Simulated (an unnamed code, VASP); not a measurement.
# Cross-check of PtSe2 between VASP and the unnamed code

Wanted: the spread between two codes on one cell, functional and k mesh. The start cell is built, not measured: As first built, before any earlier steps moved the atoms: it takes the PtS2 structure with some of its atoms replaced by other elements, volume scaled by an estimate. The cell comes out of the VASP series on this material, whose earlier steps may have relaxed, scaled or displaced it; both programs get it as it stands.

Main program and level: unnamed code; plane waves, with VASP 6.6.1 beside it; single point at RPBE, dielectric response at RPBE and electric field gradients at RPBE.

### 1. The starting structure

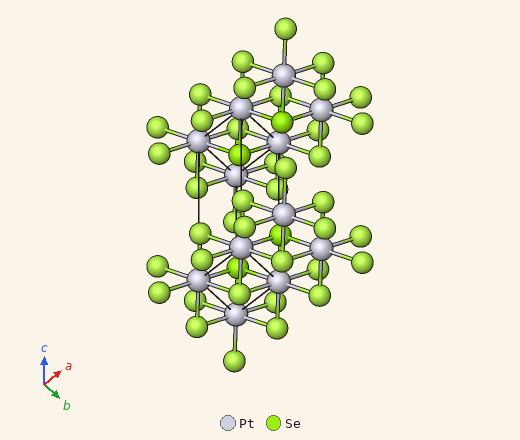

The cell as given, from a free direction (platinum light grey, selenium green). 2×1×1 cells are drawn. Some periodic images of atoms are drawn too.

Structure file:

```
Pt Se
1.0
     3.78054    0.00000    0.00000
    -1.89027    3.27404    0.00000
     0.00000    0.00000    7.48320
Pt Se
1 2
Direct
  0.00000 0.00000 0.00000
  0.33333 0.66667 0.17465
  0.66667 0.33333 0.82535
```

### 2. VASP: single point, RPBE

With cell and atoms fixed, the geometry can't cause a difference; cores, projectors, grids and the points listed under the comparison can.

Lines of VASP's logs that name or quote its potential files are left out.

Input file INCAR:

```
SYSTEM = PtSe2
PREC = Accurate
ENCUT = 400
EDIFF = 1E-06
NELM = 100
ISMEAR = 0
SIGMA = 0.05
LREAL = .FALSE.
ALGO = Normal
GGA = RP
NBANDS = 17
LORBIT = 11
LWAVE = .FALSE.
LCHARG = .TRUE.
ISIF = 2
LELF = .TRUE.
LVHAR = .TRUE.
```

Input file POSCAR:

```
PtSe2
1.0
    3.7805399774      0.0000000000      0.0000000000
   -1.8902699887      3.2740435079      0.0000000000
    0.0000000000      0.0000000000      7.4831986640
Pt Se
1 2
Direct
    0.0000000000      0.0000000000      0.0000000000
    0.3333333300      0.6666666700      0.1746544517
    0.6666666700      0.3333333300      0.8253455483
```

Input file KPOINTS:

```
Automatic mesh
0
Gamma
6 6 3
0 0 0
```

PAW data sets: Pt and Se (PBE family, release 64).

Launch:

```sh
mpirun -np 1 vasp_std
```

Numbers of over 12 decimals in the logs are rounded to 6 here.

The program printed:

```text
[banner, memory and clock lines left out]
running    1 mpi-ranks, on    1 nodes
 distrk:  each k-point on    1 cores,    1 groups
 distr:  one band on    1 cores,    1 groups

 POSCAR found type information on POSCAR PtSe
 POSCAR found :  2 types and       3 ions
|                                                                             |
|               ----> ADVICE to this user running VASP <----                  |
|                                                                             |
|     You enforced a specific xc type in the INCAR file but a different       |
|     [... a line on the potential file left out ...]
|     I HOPE YOU KNOW WHAT YOU ARE DOING!                                     |
|                                                                             |

 LDA part: xc-table for (Slater+PW92), standard interpolation
 POSCAR, INCAR and KPOINTS ok, starting setup
 FFT: planning ... GRIDC
 FFT: planning ... GRID_SOFT
 FFT: planning ... GRID
 WAVECAR not read
 entering main loop
       N       E                     dE             d eps       ncg     rms          rms(c)
DAV:   1     0.103174918271E+03    0.10317E+03   -0.81106E+03   586   0.866E+02
DAV:   2    -0.853883064167E+01   -0.11171E+03   -0.10817E+03   743   0.186E+02
DAV:   3    -0.138252093454E+02   -0.52864E+01   -0.52614E+01   706   0.437E+01
DAV:   4    -0.138820156807E+02   -0.56806E-01   -0.56781E-01   762   0.481E+00
DAV:   5    -0.138830241703E+02   -0.10085E-02   -0.10084E-02   750   0.601E-01    0.114E+01
DAV:   6    -0.133069664706E+02    0.57606E+00   -0.43287E+00   593   0.193E+01    0.667E+00
DAV:   7    -0.131059378187E+02    0.20103E+00   -0.89197E-01   597   0.923E+00    0.336E+00
DAV:   8    -0.130944644289E+02    0.11473E-01   -0.63581E-02   686   0.172E+00    0.737E-01
DAV:   9    -0.130914339273E+02    0.30305E-02   -0.11089E-02   679   0.102E+00    0.202E-01
DAV:  10    -0.130917932584E+02   -0.35933E-03   -0.27029E-03   690   0.301E-01    0.666E-02
DAV:  11    -0.130917993878E+02   -0.61295E-05   -0.86578E-05   678   0.799E-02    0.361E-02
DAV:  12    -0.130917996187E+02   -0.23086E-06   -0.47145E-05   636   0.525E-02    0.448E-03
DAV:  13    -0.130918001987E+02   -0.57996E-06   -0.38895E-06   715   0.128E-02
   1 F= -.13091800E+02 E0= -.13091800E+02  d E =-.786043E-17
```

Parts of OUTCAR (step 2):

```text
ion  position               nearest neighbor table
   1  0.000  0.000  0.000-   2 2.54   3 2.54   3 2.54   2 2.54   3 2.54   2 2.54
   2  0.333  0.667  0.175-   1 2.54   1 2.54   1 2.54
   3  0.667  0.333  0.825-   1 2.54   1 2.54   1 2.54

  LATTYP: Found a hexagonal cell.
 ALAT       =     3.7805399774
 C/A-ratio  =     1.9793994267

 Subroutine GETGRP returns: Found 12 space group operations
 (whereof 12 operations were pure point group operations)

The static configuration has the point symmetry D_3d.

 Found     17 irreducible k-points:

   k-points           NKPTS =     17   k-points in BZ     NKDIM =     17   number of bands    NBANDS=     17

   dimension x,y,z NGX =    28 NGY =   28 NGZ =   50
   dimension x,y,z NGXF=    56 NGYF=   56 NGZF=  100

   ENCUT  =  400.0 eV  29.40 Ry    5.42 a.u.   6.17  6.17 12.20*2*pi/ulx,y,z

   NELECT =      22.0000    total number of electrons

 k-points in reciprocal lattice and weights: Automatic mesh
   0.00000000  0.00000000  0.00000000       0.009
   0.16666667  0.00000000  0.00000000       0.056
   0.33333333  0.00000000  0.00000000       0.056
   0.50000000  0.00000000  0.00000000       0.028
   0.16666667  0.16666667  0.00000000       0.056
   0.33333333  0.16666667  0.00000000       0.111
   0.33333333  0.33333333  0.00000000       0.019
   0.00000000  0.00000000  0.33333333       0.019
   0.16666667  0.00000000  0.33333333       0.056
[...]
-0.16666667  0.50000000  0.33333333       0.111
   0.33333333  0.33333333  0.33333333       0.037

 average (electrostatic) potential at core
       1 -72.4453       2 -56.5185       3 -56.5185

 E-fermi :   1.9812

 k-point     1 :       0.0000    0.0000    0.0000
  band No.  band energies     occupation
    ...
      7      -1.0526      2.00000
      8       0.4398      2.00000
      9       1.3598      2.00000
     10       1.6040      2.00000
     11       1.6040      2.00000
     12       4.4893      0.00000
     13       4.4893      0.00000
     14       5.9749      0.00000
     15       7.2270      0.00000
     16       9.5870      0.00000
    ...

 k-point     2 :       0.1667    0.0000    0.0000
  band No.  band energies     occupation
    ...
      7      -1.2185      2.00000
      8      -0.2232      2.00000
      9       1.3977      2.00000
     10       1.5298      2.00000
     11       1.6754      2.00000
     12       3.3014      0.00000
     13       4.2064      0.00000
     14       7.0355      0.00000
     15       7.9207      0.00000
     16       9.0168      0.00000
    ...

 k-point     3 :       0.3333    0.0000    0.0000
  band No.  band energies     occupation
    ...
      7      -1.1754      2.00000
      8      -0.5274      2.00000
      9       0.3492      2.00000
     10       0.7881      2.00000
     11       1.1214      2.00000
     12       3.4361      0.00000
     13       4.1789      0.00000
     14       6.7465      0.00000
     15       8.2682      0.00000
     16       9.3655      0.00000
    ...

  Total       -0.0146399     -0.0146399      0.0146510      0.0000000     -0.0000000      0.0000000
  in kB       -0.2532350     -0.2532350      0.2534266      0.0000000     -0.0000000      0.0000000
  external PRESSURE =      -0.0843478 kB  Pullay stress =       0.0000000 kB

  energy-cutoff  :      400.00
  volume of cell :       92.62
      direct lattice vectors                 reciprocal lattice vectors
     3.780539977  0.000000000  0.000000000     0.264512479  0.152716358  0.000000000
    -1.890269989  3.274043508  0.000000000     0.000000000  0.305432716  0.000000000
     0.000000000  0.000000000  7.483198664     0.000000000  0.000000000  0.133632694

 POSITION                                       TOTAL-FORCE (eV/Angst)
 -----------------------------------------------------------------------------------
      0.00000      0.00000      0.00000        -0.000000      0.000000      0.000000
     -0.00000      2.18270      1.30697         0.000000      0.000000     -0.009467
      1.89027      1.09135      6.17622        -0.000000     -0.000000      0.009467
 -----------------------------------------------------------------------------------
    total drift:                               -0.000000     -0.000000      0.000000

  FREE ENERGIE OF THE ION-ELECTRON SYSTEM (eV)
  ---------------------------------------------------
  free  energy   TOTEN  =       -13.0918001987 eV

  energy  without entropy=      -13.0918001987  energy(sigma->0) =      -13.09180020

 total charge
# of ion       s       p       d       tot
------------------------------------------
    1        0.661   0.661   7.972   9.294
    2        1.476   2.238   0.052   3.766
    3        1.476   2.238   0.052   3.766
--------------------------------------------------
tot          3.614   5.137   8.076  16.826

[... 3 further parts left out ...]
```

The run ends at a pressure of -0.01 GPa, with forces up to 0.0095 eV/Å.

### 3. The unnamed code: single point, RPBE

The unnamed code runs on its default PAW (the set named soft_2) files.

The same cell, functional, mesh and smearing now go to the unnamed code, which takes its cutoff from its data sets.

Input file input.yaml:

```yaml
crystal:
  lattice:
    - [3.7805399774, 0.0, 0.0]
    - [-1.8902699887, 3.2740435079, 0.0]
    - [0.0, 0.0, 7.483198664]
  atoms:
    - { symbol: Pt, position: [0.0, 0.0, 0.0] }
    - { symbol: Se, position: [0.33333333, 0.66666667, 0.1746544517] }
    - { symbol: Se, position: [0.66666667, 0.33333333, 0.8253455483] }
hamiltonian:
  xc: rpbe
  pseudopotentials: { kind: paw }
kpoints:
  mp_grid: { grid: [6, 6, 3] }
scf:
  occupations: { method: gaussian, width: 0.05 }
  n_extra_bands: 4
output:
  forces: true
  stress: true
  eigenvalues: true
  write_density: true
  write_potential: true
  elf: true
  volumetric_format: npy
```

Launch:

```sh
dft run input.yaml --threads 2 --pin off --max-ram 4608MiB --backend cpu --events-out ev --progress --plain --runs-dir out
```

The program printed:

```text
scf.n_extra_bands = 4 over 25 filled bands (N_el = 50.0): the run solves 29 bands
Engine: dft, aarch64-unknown-linux-gnu
Pseudopotentials: kind: paw
Pseudopotential: Pt, paw, valence charge 18, recommended cutoff 420 eV (normal), Pt.paw
Pseudopotential: Se, paw, valence charge 16, recommended cutoff 420 eV (normal), Se.paw
Functional definition: RPBE
  parameter kappa = 0.804
  parameter beta = 0.066725
  exchange = rpbe_x(kappa = kappa, mu = beta*pi^2/3)
  correlation = pbe_c(beta = beta)
Crystal: 3 atoms, lattice volume = 92.624 Å³
Basis set: ecut = 420 eV, 1801 PW (Γ), exchange–correlation on 54×54×108 points (8 copies of the dense FFT grid, shifted against one another)
Bands: 29, of which v1, the nominal top of the filled ones, is band 25 counted from 1 (24 counted from 0)
Symmetry: 12 space group operations
Space group: P-3m1 (ITA 164), of the structure as read, at distance tolerance 4.5e-5 Å
k-points: 17 of 108
Non-local potential: Pt, projectors of the file, l = 0: 3, l = 1: 2, l = 2: 2, l = 3: 1
Non-local potential: Se, projectors of the file, l = 0: 2, l = 1: 2, l = 2: 3, l = 3: 1
PAW form: soft (Blöchl's): semilocal exchange-correlation on the pseudo side does not see the compensation charge
PAW frozen core: Pt, regenerated for the run's functional, and the local potential with it (the file was generated under x = pbe(κ = 0.804, μ = 0.219515), c = pbe(β = 0.066725))
PAW frozen core: Se, regenerated for the run's functional, and the local potential with it (the file was generated under x = pbe(κ = 0.804, μ = 0.219515), c = pbe(β = 0.066725))
PAW one-centre angular grid: Pt, 590 points (default); XC on 64 Gauss nodes
PAW one-centre angular grid: Se, 590 points (default); XC on 64 Gauss nodes
Initial density: superposition of atomic densities (neutral atoms: chi_scale 0, normalization atom), corrected by the library's trained network
Initial wavefunctions: pseudopotential atomic-orbital guess
Functional: x = rpbe, c = pbe(β = 0.066725)
SCF iter   1: F=—  HF=-23488.296819 eV  |F-HF|=—  |Δ(HF+E_count)|=         —  Δρ=2.68e-3  dr2=4.79e-3  ethr=1.77e-3  ⟨swp⟩=6.1  Hψ=1952  notcnv=0
preconditioner: auto → Resta (q_TF=auto, 2.462 Å⁻¹)  ε∞=5.3  [insulator: Δε(μ)=1.580 eV  Ē_g=8.692 eV  σ=0.050 eV  W_gap=1.00  n_scr=22 (ndim 8)  ℏωp=18.1 eV  f_vac=0.328  D(μ)=0.00/eV (n_scr^D=0)  ε∞_Penn≈5.3]
SCF iter   2: F=—  HF=-23488.297620 eV  |F-HF|=—  |Δ(HF+E_count)|=   8.01e-4  Δρ=1.52e-3  dr2=1.71e-3  ethr=9.58e-6  ⟨swp⟩=2.0  Hψ=883  notcnv=0
SCF iter   3: F=—  HF=-23488.298218 eV  |F-HF|=—  |Δ(HF+E_count)|=   5.97e-4  Δρ=6.87e-4  dr2=6.99e-4  ethr=3.43e-6  ⟨swp⟩=2.0  Hψ=745  notcnv=0
SCF iter   4: F=—  HF=-23488.298173 eV  |F-HF|=—  |Δ(HF+E_count)|=   4.47e-5  Δρ=1.87e-4  dr2=3.91e-5  ethr=1.40e-6  ⟨swp⟩=2.1  Hψ=635  notcnv=0
SCF iter   5: F=—  HF=-23488.298212 eV  |F-HF|=—  |Δ(HF+E_count)|=   3.86e-5  Δρ=7.95e-5  dr2=7.49e-6  ethr=7.83e-8  ⟨swp⟩=2.0  Hψ=666  notcnv=0
SCF iter   6: F=—  HF=-23488.298227 eV  |F-HF|=—  |Δ(HF+E_count)|=   1.52e-5  Δρ=2.06e-5  dr2=6.40e-7  ethr=1.50e-8  ⟨swp⟩=2.0  Hψ=680  notcnv=0
SCF iter   7: F=-23488.298227 eV  HF=-23488.298228 eV  |F-HF|=6.59e-8  |Δ(HF+E_count)|=   7.63e-7  Δρ=7.02e-6  dr2=8.90e-8  ethr=2.00e-10  ⟨swp⟩=7.6  Hψ=3527  notcnv=0
SCF 1 converged in 7 iterations: F = -23488.298227 eV  dr2 = 8.90e-8
  greatest PAW one-centre occupation: 1.000 electrons in one spin orbital (limit 2), on the Pt atom at site 0 (counted from 0), in its partial waves of l = 0
SCF converged after 7 iterations
Free energy (F): -23488.298227 eV
Harris-Foulkes:  -23488.298228 eV  (|F-HF|=6.59e-8)
Internal energy: -23488.298227 eV  (E = F + TS)
E sigma→0 (E₀):  -23488.298227 eV
Fermi energy:    6.931250 eV
--- Per-component energies (eV) ---
  E_band       = -1252.849718
  E_kinetic    = 870.991839
  E_local      = -11361.861777  (includes V_loc(G=0)·N_el)
  E_nonlocal   = -994.900080
  E_hartree    = 5289.123798
  E_xc         = -469.606169
  E_vxc        = -497.255840  (∫ρ·V_xc dr)
  E_paw        = -13302.176534  (= ΣΔE_a)
  E_vpaw       = 151.911635  (= ΣTr[D̂ρ^β])
  E_aug_tail   = -0.000996  (compensation charges beyond the density's cutoff)
  E_ewald      = -3519.281790
  E_core_change = -0.586519  (= ΣΔE_core)
  E_smearing   = -0.000000  (= −TS)
  E_closure    = -0.000000  (closes the sum)
  Σ components = -23488.298227   (vs F -23488.298227, Δ=0.00e0)
--- Forces (eV/Å), atoms counted from 1 ---
  atom   1  Pt    -0.00000000     0.00000000     0.00000000
  atom   2  Se     0.00000000     0.00000000    -0.00198654
  atom   3  Se    -0.00000000    -0.00000000     0.00198654
  max |Σ_I F_I| component: 5.78e-19 eV/Å
--- Stress (GPa, compression-positive) ---
        0.026827      -0.000000       0.000000
        0.000000       0.026827       0.000000
       -0.000000       0.000000       0.091117
  P = ⅓ Tr σ = 0.0483 GPa (0.483 kbar)
--- Band table (eV; the first three rows and the last of 17) ---
  k-point 0: bands = [... 21 lower, 4.8827, 5.8188, 6.0589, 6.0589, 8.9583, 8.9583, 10.4315, 11.6814]
  k-point 1: bands = [... 21 lower, 4.9461, 5.5220, 6.0560, 6.0560, 8.9662, 8.9662, 11.1827, 11.7019]
  k-point 2: bands = [... 21 lower, 4.2226, 5.8495, 5.9834, 6.1303, 7.7721, 8.6760, 11.4900, 12.3842]
  k-point 16: bands = [... 21 lower, 3.6908, 4.0120, 5.1477, 5.1477, 7.9354, 7.9354, 12.2595, 14.0610]
```

Wall time 2.5 s (2 threads of Arm Neoverse V1, shared host); peak memory 0.44 GiB; 4.3 s of CPU time.

The run ends at a pressure of 0.05 GPa, with forces up to 0.0020 eV/Å.

### 4. Comparison

Known differences besides the PAW data sets themselves: the data sets hold 50 valence electrons in the unnamed code (default PAW (the set named soft_2) files) and 22 in VASP; the cutoff is 420 eV in the unnamed code and 400 eV in VASP; the unnamed code makes its cores anew for this functional, VASP keeps those of its PBE data sets; VASP leaves aspherical gradient terms in its spheres out (LASPH is not set), the unnamed code keeps them. Total energies have different zeros and are not compared.

Both answers:

```tsv
quantity	unnamed code	VASP	difference
pressure (GPa)	0.05	-0.01	+0.06
gap on the k mesh (eV)	1.571	1.553	+0.018
```

At this near-relaxed geometry the largest component of a force difference is 7 meV/Å. The unnamed code's pressure holds a Pulay correction of 0.02 GPa; VASP's holds none.

### 5. VASP: dielectric response, RPBE

The response to a field tests empty states and converges slowly with the mesh.

Input file INCAR:

```
SYSTEM = PtSe2
PREC = Accurate
ENCUT = 400
EDIFF = 1E-08
NELM = 100
ISMEAR = 0
SIGMA = 0.01
LREAL = .FALSE.
ALGO = Normal
GGA = RP
NBANDS = 17
LORBIT = 11
LWAVE = .FALSE.
LCHARG = .FALSE.
LEPSILON = .TRUE.
```

POSCAR is that of step 2.

Input file KPOINTS:

```
Automatic mesh
0
Gamma
7 7 3
0 0 0
```

Launch:

```sh
mpirun -np 1 vasp_std
```

The program printed:

```text
[banner, memory and clock lines left out]
running    1 mpi-ranks, on    1 nodes
[...]
[... a notice as in an earlier step ...]

 LDA part: xc-table for (Slater+PW92), standard interpolation
 POSCAR, INCAR and KPOINTS ok, starting setup
[...]
entering main loop
       N       E                     dE             d eps       ncg     rms          rms(c)
DAV:   1     0.103315791128E+03    0.10332E+03   -0.81737E+03   680   0.872E+02
DAV:   2    -0.837930600878E+01   -0.11170E+03   -0.10798E+03   880   0.184E+02
DAV:   3    -0.138245566273E+02   -0.54453E+01   -0.54139E+01   812   0.444E+01
DAV:   4    -0.138833602919E+02   -0.58804E-01   -0.58777E-01   892   0.498E+00
[...]
DAV:  15    -0.130949901858E+02   -0.16226E-06   -0.18524E-07   733   0.341E-03    0.352E-04
DAV:  16    -0.130949902461E+02   -0.60254E-07   -0.15679E-08   697   0.994E-04    0.175E-04
DAV:  17    -0.130949902495E+02   -0.34577E-08   -0.17832E-09   607   0.308E-04
   1 F= -.13094990E+02 E0= -.13094990E+02  d E =-.103662E-28
[...]
RMM:  13    -0.342525444948E+01   -0.43496E-05    0.16765E-07  2369   0.235E-04    0.219E-05
RMM:  14    -0.342525457918E+01   -0.12971E-06    0.10596E-06  1915   0.134E-04    0.976E-06
 change of polarisation eV/A/(eV/A) component  2 :     0.028     6.174     0.000
 dielectric tensor                  component  2 :     0.054    13.062     0.000
 Linear response to external field, progress :
  Direction:   3
       N       E                     dE             d eps       ncg     rms          rms(c)
RMM:   1    -0.153069623525E+01   -0.15307E+01   -0.79468E+00  1461   0.546E+00
RMM:   2    -0.166146069686E+01   -0.13076E+00   -0.45805E-02  1121   0.108E+00    0.373E+00
RMM:   3    -0.680196584953E+00    0.98126E+00   -0.18338E+00  1138   0.530E+00    0.180E+00
RMM:   4    -0.552508148358E+00    0.12769E+00   -0.15206E-01  1086   0.174E+00    0.474E-01
[...]
RMM:  13    -0.571117124811E+00    0.33001E-05   -0.75742E-07  1149   0.619E-04    0.773E-05
RMM:  14    -0.571115878745E+00    0.12461E-05   -0.81166E-07   919   0.127E-04    0.212E-05
RMM:  15    -0.571113957185E+00    0.19216E-05    0.68430E-07   861   0.164E-04    0.820E-06
 change of polarisation eV/A/(eV/A) component  3 :    -0.002    -0.170     1.029
 dielectric tensor                  component  3 :    -0.004    -0.333     3.011
 Born effective charges drift removed
```

OUTCAR, selected parts (step 5):

```text
  Total       -0.0435345     -0.0435345      0.0371519      0.0000000      0.0000000      0.0000000
  in kB       -0.7530414     -0.7530414      0.6426372      0.0000000      0.0000000      0.0000000
  external PRESSURE =      -0.2878152 kB  Pullay stress =       0.0000000 kB

 POSITION                                       TOTAL-FORCE (eV/Angst)
 -----------------------------------------------------------------------------------
      0.00000      0.00000      0.00000        -0.000000      0.000000      0.000000
     -0.00000      2.18270      1.30697        -0.000000      0.000000     -0.000039
      1.89027      1.09135      6.17622         0.000000      0.000000      0.000039
 -----------------------------------------------------------------------------------
    total drift:                               -0.000000     -0.000000      0.000000

 MACROSCOPIC STATIC DIELECTRIC TENSOR (including local field effects in DFT)
 ------------------------------------------------------
          13.062373     0.000000     0.000000
           0.000000    13.062372     0.000000
           0.000000     0.000000     3.010691
 ------------------------------------------------------

[... 1 part as in an earlier step ...]

[... 1 further part left out ...]
```

### Rerun: LASPH was left off and too coarse a k mesh for the dielectric tensor

The input of VASP's dielectric run in step 5 doesn't set LASPH, which is off by default. Inside the PAW spheres, exchange and correlation then miss part of what the density's non-spherical shape contributes. That usually matters most for d and f shells, such as those of Pt, and VASP doesn't warn of it.

The dielectric tensor of the same run comes from a 7×7×3 mesh. It converges far more slowly with the k mesh than the energy does, because the transitions with the least energy weigh most and often lie in a small part of the zone. VASP doesn't warn of that, so only denser meshes can show it.

The rerun turns LASPH on and has a denser mesh. Changes to INCAR:

```diff
+KPAR = 8
+LASPH = .TRUE.
```

KPOINTS:

```
Automatic mesh
0
Gamma
14 14 6
0 0 0
```

KPAR shares the k points among the ranks. The runs side by side:

| run | LASPH | k mesh | ε∞ xx | ε∞ zz |
| --- | --- | --- | --- | --- |
| first run | off | 7×7×3 | 13.062 | 3.011 |
| the same again | off | 7×7×3 | 13.062 | 3.011 |
| test | on | 11×11×5 | 14.167 | 3.018 |
| rerun | on | 14×14×6 | 14.215 | 3.019 |

The last step of the series changes these results by at most 0.048 in ε∞, which is about how well the rerun is converged in these settings. The first run was on 1 MPI rank of Intel Xeon 6975P-C (Granite Rapids), shared host. The new runs used another build of VASP 6.6.1, on 8 MPI ranks of AMD EPYC (Zen 3) in a virtual machine, shared host.

ε∞ xx goes from 13.062 to 14.215 (+8.8 %). These values supersede the first ones. Other numbers and conclusions above still rest on the first settings, and may be off too.

(Part 1 of 2 ends here.)

[Lines on the potential files, build, host, timing and source positions are cut from VASP's logs without a mark.]

[Logs are printed without paths, hosts, clocks, repeated set-up lines and the standing remarks that a program may print on its own settings, such as how far it seeks lower states.]

[Hosts, paths, dates, database ids (printed as entryN), source tags and the programs' standing remarks are cut or masked in the printed files.]
